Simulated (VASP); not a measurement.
## Electronic-structure run, with input and output: SnGeO₄ (part 2 of 2)

SnGeO₄ (Cmmm, 6 atoms in the cell); Kohn-Sham DFT of a periodic cell, LDA, VASP PAW LDA potentials, recommended, no spin polarisation (VASP 6.6.1); cutoff 300 eV, 6×4×4 k-mesh, Gaussian smearing of 0.02 eV. 

Geometry of the input (Å; fractional positions):
```
0.0000  0.0000  2.9629
4.3696  0.0198  0.0000
0.0198  4.3696  0.0000
Ge 0.5000  0.5000  0.5000
Sn 0.0000  0.0000  0.0000
O  0.5000  0.2106  0.7894
O  0.5000  0.7894  0.2106
O  0.0000  0.3158  0.3158
O  0.0000  0.6842  0.6842
```

## Parts of OUTCAR, continued
```
 k-point     1 :       0.0000    0.0000    0.0000
  band No.  band energies     occupation
      1     -16.8751      2.00000
      2     -16.5214      2.00000
      3     -16.5213      2.00000
      4     -16.3966      2.00000
      5     -16.3290      2.00000
      6     -13.9584      2.00000
      7     -13.6191      2.00000
      8     -12.7091      2.00000
      9     -12.6137      2.00000
     10     -12.3941      2.00000
     11     -12.3455      2.00000
     12     -10.9380      2.00000
     13     -10.3113      2.00000
     14      -8.3863      2.00000
     15      -2.6812      2.00000
     16       1.3096      2.00000
     17       1.9611      2.00000
     18       2.4966      2.00000
     19       2.7094      2.00000
     20       4.6944      2.00000
     21       4.9801      2.00000
     22       5.2662      2.00000
     23       5.6974      2.00000
     24       6.2544      2.00000
     25       6.3530      2.00000
     26       7.2545      2.00000
     27       9.8298      0.00000
     28      13.2335      0.00000
     29      13.8818      0.00000
     30      14.8414      0.00000
     31      17.8980      0.00000

 k-point     2 :       0.1667    0.0000    0.0000
  band No.  band energies     occupation
      1     -16.8320      2.00000
      2     -16.5952      2.00000
      3     -16.4894      2.00000
      4     -16.3942      2.00000
      5     -16.3415      2.00000
      6     -13.6599      2.00000
      7     -13.4848      2.00000
      8     -13.2773      2.00000
      9     -12.5454      2.00000
     10     -12.4047      2.00000
     11     -12.3822      2.00000
     12     -10.1739      2.00000
     13     -10.0570      2.00000
     14      -8.6239      2.00000
     15      -2.7963      2.00000
     16       1.6824      2.00000
     17       1.7657      2.00000
     18       2.7859      2.00000
     19       2.9403      2.00000
     20       3.1470      2.00000
     21       4.2019      2.00000
     22       4.4146      2.00000
     23       4.6744      2.00000
     24       6.2339      2.00000
     25       6.3721      2.00000
     26       6.9209      2.00000
     27      11.2827      0.00000
     28      14.6875      0.00000
     29      14.7454      0.00000
     30      16.1034      0.00000
     31      16.5422      0.00000

 k-point     3 :       0.3333    0.0000    0.0000
  band No.  band energies     occupation
      1     -16.7626      2.00000
      2     -16.7338      2.00000
      3     -16.4151      2.00000
      4     -16.3896      2.00000
      5     -16.3661      2.00000
      6     -13.9472      2.00000
      7     -13.4444      2.00000
      8     -12.5869      2.00000
      9     -12.5173      2.00000
     10     -12.3582      2.00000
     11     -12.3457      2.00000
     12      -9.5206      2.00000
     13      -9.5076      2.00000
     14      -9.0454      2.00000
     15      -2.7357      2.00000
     16       0.5771      2.00000
     17       1.9710      2.00000
     18       2.2986      2.00000
     19       2.2995      2.00000
     20       2.8935      2.00000
     21       3.6444      2.00000
     22       3.7126      2.00000
     23       3.7491      2.00000
     24       5.8632      2.00000
     25       5.9578      2.00000
     26       6.0178      2.00000
     27      13.2772      0.00000
     28      15.5064      0.00000
     29      16.4256      0.00000
     30      17.2819      0.00000
     31      18.3907      0.00000

 k-point     4 :       0.5000    0.0000    0.0000
  band No.  band energies     occupation
      1     -16.7974      2.00000
      2     -16.7346      2.00000
      3     -16.3864      2.00000
      4     -16.3775      2.00000
      5     -16.3731      2.00000
      6     -14.1952      2.00000
      7     -13.3738      2.00000
      8     -12.5711      2.00000
      9     -12.3457      2.00000
     10     -12.3237      2.00000
     11     -11.3504      2.00000
     12     -10.6562      2.00000
     13      -9.2253      2.00000
     14      -8.5213      2.00000
     15      -2.2600      2.00000
     16      -0.7797      2.00000
     17       1.6220      2.00000
     18       1.7784      2.00000
     19       2.4479      2.00000
     20       2.7974      2.00000
     21       3.2980      2.00000
     22       4.3791      2.00000
     23       4.4732      2.00000
     24       5.1539      2.00000
     25       5.4629      2.00000
     26       5.5169      2.00000
     27      14.5538      0.00000
     28      14.7665      0.00000
     29      16.9596      0.00000
     30      18.9225      0.00000
     31      19.6334      0.00000

 k-point     5 :       0.0000    0.2500    0.0000
  band No.  band energies     occupation
      1     -16.8643      2.00000
      2     -16.5210      2.00000
      3     -16.5200      2.00000
      4     -16.3955      2.00000
      5     -16.3286      2.00000
      6     -13.9865      2.00000
      7     -13.4185      2.00000
      8     -12.7104      2.00000
      9     -12.6493      2.00000
     10     -12.3903      2.00000
     11     -12.3466      2.00000
     12     -11.2801      2.00000
     13     -10.1998      2.00000
     14      -8.4286      2.00000
     15      -2.2294      2.00000
     16       0.7867      2.00000
     17       2.2831      2.00000
     18       2.3630      2.00000
     19       3.2542      2.00000
     20       4.3390      2.00000
     21       4.9664      2.00000
     22       5.2644      2.00000
     23       5.2951      2.00000
     24       5.8817      2.00000
     25       6.4132      2.00000
     26       6.8969      2.00000
     27      11.0449      0.00000
     28      13.5370      0.00000
     29      14.1795      0.00000
     30      14.8994      0.00000
     31      18.8876      0.00000

 [... the levels of 18 k-points are left out ...]

 k-point    24 :       0.5000   -0.2500    0.2500
  band No.  band energies     occupation
      1     -16.8019      2.00000
      2     -16.7604      2.00000
      3     -16.3848      2.00000
      4     -16.3804      2.00000
      5     -16.3722      2.00000
      6     -14.1299      2.00000
      7     -13.3944      2.00000
      8     -12.5771      2.00000
      9     -12.3355      2.00000
     10     -12.3066      2.00000
     11     -11.2642      2.00000
     12     -10.4750      2.00000
     13      -9.3308      2.00000
     14      -8.7464      2.00000
     15      -1.6148      2.00000
     16      -1.6084      2.00000
     17       0.3017      2.00000
     18       0.9532      2.00000
     19       1.4265      2.00000
     20       3.7733      2.00000
     21       4.3697      2.00000
     22       5.2390      2.00000
     23       5.4107      2.00000
     24       5.6153      2.00000
     25       5.6648      2.00000
     26       5.7050      2.00000
     27      14.0560      0.00000
     28      14.0865      0.00000
     29      16.3642      0.00000
     30      18.1705      0.00000
     31      19.1648      0.00000

 [... further k-points ...]

------------------------ aborting loop because EDIFF is reached ----------------------------------------

  FORCE on cell =-STRESS in cart. coord.  units (eV):
  Direction    XX          YY          ZZ          XY          YZ          ZX
  --------------------------------------------------------------------------------------
  -------------------------------------------------------------------------------------
  Total       -7.0304887     -7.0304887     -6.4121283      0.0932708      0.0000000      0.0000000
  in kB     -199.1163474   -199.1163474   -181.6032448      2.6416009      0.0000000      0.0000000
  external PRESSURE =    -193.2786465 kB  Pullay stress =       0.0000000 kB

 VOLUME and BASIS-vectors are now :
 -----------------------------------------------------------------------------
  energy-cutoff  :      300.00
  volume of cell :       56.57
      direct lattice vectors                 reciprocal lattice vectors
     0.000000000  0.000000000  2.962916966     0.000000000  0.000000000  0.337505239
     4.369575952  0.019765402  0.000000000     0.228859842 -0.001035228  0.000000000
     0.019765402  4.369575952  0.000000000    -0.001035228  0.228859842  0.000000000

 POSITION                                       TOTAL-FORCE (eV/Angst)
 -----------------------------------------------------------------------------------
      2.19467      2.19467      1.48146        -0.000000      0.000000      0.000000
      0.00000      0.00000      0.00000        -0.000000      0.000000      0.000000
      0.93582      3.45352      1.48146        -0.053590      0.053590      0.000000
      3.45352      0.93582      1.48146         0.053590     -0.053590      0.000000
      1.38599      1.38599      0.00000        -0.079929     -0.079929      0.000000
      3.00335      3.00335      0.00000         0.079929      0.079929     -0.000000
 -----------------------------------------------------------------------------------
    total drift:                               -0.000000     -0.000000      0.000000

  FREE ENERGIE OF THE ION-ELECTRON SYSTEM (eV)
  ---------------------------------------------------
  free  energy   TOTEN  =       -42.8606662204 eV

  energy  without entropy=      -42.8606662204  energy(sigma->0) =      -42.86066622
```

## CONTCAR
```
SnGeO4
   1.00000000000000
     0.0000000000000000    0.0000000000000000    2.9629169659999999
     4.3695759523000000    0.0197654015000000    0.0000000000000000
     0.0197654015000000    4.3695759523000000    0.0000000000000000
  Ge              Sn              O
     1     1     4
Direct
     0.5000000000000000    0.5000000000000000    0.5000000000000000
     0.0000000000000000    0.0000000000000000    0.0000000000000000
     0.5000000000000000    0.2105959794988621    0.7894040205011379
     0.5000000000000000    0.7894040205011379    0.2105959794988621
     0.0000000000000000    0.3157636221327991    0.3157636221327991
     0.0000000000000000    0.6842363778672009    0.6842363778672009

  0.00000000E+00  0.00000000E+00  0.00000000E+00
  0.00000000E+00  0.00000000E+00  0.00000000E+00
  0.00000000E+00  0.00000000E+00  0.00000000E+00
  0.00000000E+00  0.00000000E+00  0.00000000E+00
  0.00000000E+00  0.00000000E+00  0.00000000E+00
  0.00000000E+00  0.00000000E+00  0.00000000E+00
```

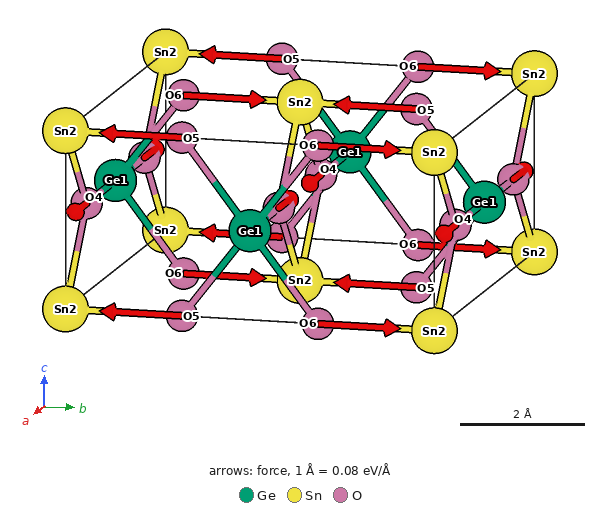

**Figure 1.** Forces on the atoms as red arrows (ball-and-stick view of the cell 2 times as large as that of the calculation, set on its symmetry axes, seen slightly off an axis; atoms are numbered from 1 in the order of the input). The largest act on O5, O6 (0.11 eV/Å); O3, O4 (0.08 eV/Å). The geometry is not a stationary point of this energy.

## Key numbers

| quantity | value |
| --- | --- |
| outcome | converged |
| space group (tolerance 0.01 Å) | Cmmm (65) |
| electrons treated | 52 |
| free energy | −42.8607 eV |
| gap on the k-point mesh | 2.58 eV |
| gap on the band path | 2.58 eV |
| pressure | −19.33 GPa |
| largest force (length of the vector) | 0.113 eV/Å |
| hardware | 2 threads of Intel Xeon (Sapphire Rapids), 288 GiB of memory available, shared host |
| wall time | 50 s (CPU time 100 s) |
| peak memory | 0.14 GiB |

## Remarks

The cell is under a tension of 19.3 GPa at this level, so it is not at its volume of zero pressure.

A closer look at the VASP input:

There is a fault in the input of the VASP run above. ENCUT = 300 eV lies below the default cutoff (ENMAX) of the O potential. An incomplete basis shows most in the stress, where it acts as a false pressure (Pulay stress), and so also in a relaxed cell. The usual choice for stresses is about 1.3 times the largest ENMAX.

So the calculation was run again with this line in the INCAR, all else as before:

```
ENCUT = 520
```

|  | first run | second run |
| --- | --- | --- |
| pressure (GPa) | -19.33 | 33.27 |
| gap on the k mesh (eV) | 2.58 | 2.64 |
| largest force on an atom (eV/Å) | 0.113 | 0.100 |

With the change the pressure rises by 52.60 GPa and the gap rises by 0.06 eV. As far as this setting goes, the second run's values are the better ones. The other settings and the input cell are as before, and weren't tested. The first pressure is no guide to how far the cell lies from equilibrium.

Both runs used VASP 6.6.1, the later one in a build with local bug fixes that don't change this comparison. The second took 144 s on one core of an Intel Xeon 6975P-C, on a shared host.

Command line:

```sh
cat potpaw_LDA.64/Ge_d/POTCAR potpaw_LDA.64/Sn_d/POTCAR potpaw_LDA.64/O/POTCAR > POTCAR
mpirun -np 2 vasp_std > vasp.out
```
